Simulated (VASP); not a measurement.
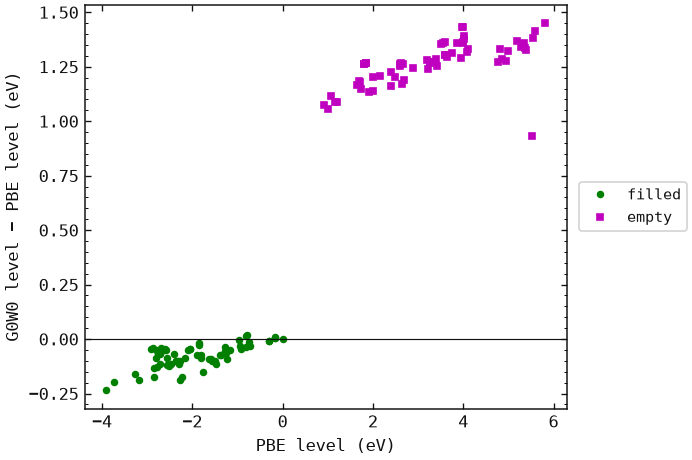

Change of each level from PBE to G0W0 against its PBE energy, both sets counted from their own valence top. Levels over 8 eV under the top or 5 eV above the conduction bottom aren't drawn.

System: CdI2-type HfS2, space group P-3m1 (No. 164), 3 atoms in the cell; a = 3.599 Å, c = 5.765 Å (hexagonal axes). Starting point: PBE, VASP PAW PBE potentials, release 64 (Hf_sv_GW, S_GW), no spin polarisation, no spin-orbit coupling, 6×6×3 k mesh, 500 eV cutoff, Gaussian smearing of 0.01 eV (VASP 6.6.1). Many-body step: G0W0 with GW iterations 1, cutoff of the response function 150 eV, frequency points 48 and empty bands 260.

**By how much does the gap open?**

Over the k points that were corrected, the smallest gap goes from 0.92 eV in PBE (Γ to (0.50, 0.00, 0.33)) to 1.99 eV in G0W0 (Γ to (0.50, 0.00, 0.33)), a change of +1.07 eV (+117 %).

**What are the quasiparticle weights at the band edges?**

The quasiparticle weight (renormalisation factor) lies between 0.75 and 0.78 for the top filled and first empty levels.

**Is the correction a rigid shift of the empty levels?**

Counted from the valence top, the lowest empty level moves by +1.27 eV at Γ, +1.07 eV at (0.50, 0.00, 0.33) and +1.05 eV at M; over the 17 points that were corrected the shifts run from +1.05 to +1.27 eV: a spread of 0.22 eV on a mean of 1.16 eV, so one scissor shift describes this level only roughly. The top filled level also moves against the valence top, by −0.15 eV at K.

| k point | PBE direct gap (eV) | G0W0 direct gap (eV) |
| --- | --- | --- |
| Γ | 1.85 | 3.12 |
| (0.50, 0.00, 0.33) | 2.14 | 3.31 |
| M | 2.49 | 3.66 |

Bands, screening cutoff and mesh are small and nothing is extrapolated, so the quasiparticle values aren't converged. An odd mesh through Γ misses points on the zone boundary, where band edges often lie. Spin-orbit coupling is left out, which matters for Hf. The cell was derived from a database entry in an earlier step, so it needn't be the measured one.

Cost: the VASP run behind this (3 atoms in its input) took 8.7 min of wall time on 4 MPI ranks of Intel Xeon Platinum 8559C (Emerald Rapids). Command: `mpirun -np 4 vasp_std > vasp.out`. The host was shared, so the time is rough.

Follow-up:

There is a warning in the output of the VASP run above:

```
Automatic setting of frequency mesh for GW failed. Frequency mesh
properly not suitable for determining QP energies. Consider
increasing number of kpoints.
```

The frequency grid, with NOMEGA = 48 and OMEGAMAX left to VASP, is too coarse for a Kohn–Sham gap of 0.92 eV. By default VASP stretches the grid to reach the deepest valence level, and Hf_sv_GW holds deep semicore states, so few points are left for the transitions near the gap. The warning speaks of k-points, but it appears when OMEGAMAX/NOMEGA is more than about half the Kohn–Sham gap, and a denser frequency grid ends it on the same k mesh.

The run was repeated with these lines in the INCAR, all else as before:

```
NOMEGA = 96
OMEGAMAX = 30
```

The warning no longer appears. A third run, with NOMEGA = 192, tests whether that is enough.

|  | first run | second run | third run |
| --- | --- | --- | --- |
| quasiparticle gap (eV) | 1.99 | 1.80 | 1.78 |
| least direct quasiparticle gap (eV) | 2.94 | 2.74 | 2.71 |

The coarse grid made the gap 0.19 eV wider than the second run's. Refining further moves it by only 0.02 eV, so about 1.78 eV is the value to keep from these settings. The k mesh, the bands and the response cutoff are unchanged, so this says nothing about their convergence.

All runs used VASP 6.6.1, the later ones in a build with local bug fixes that don't change this comparison. The second took 82 min on one core of an Intel Xeon Platinum 8375C, on a shared host.
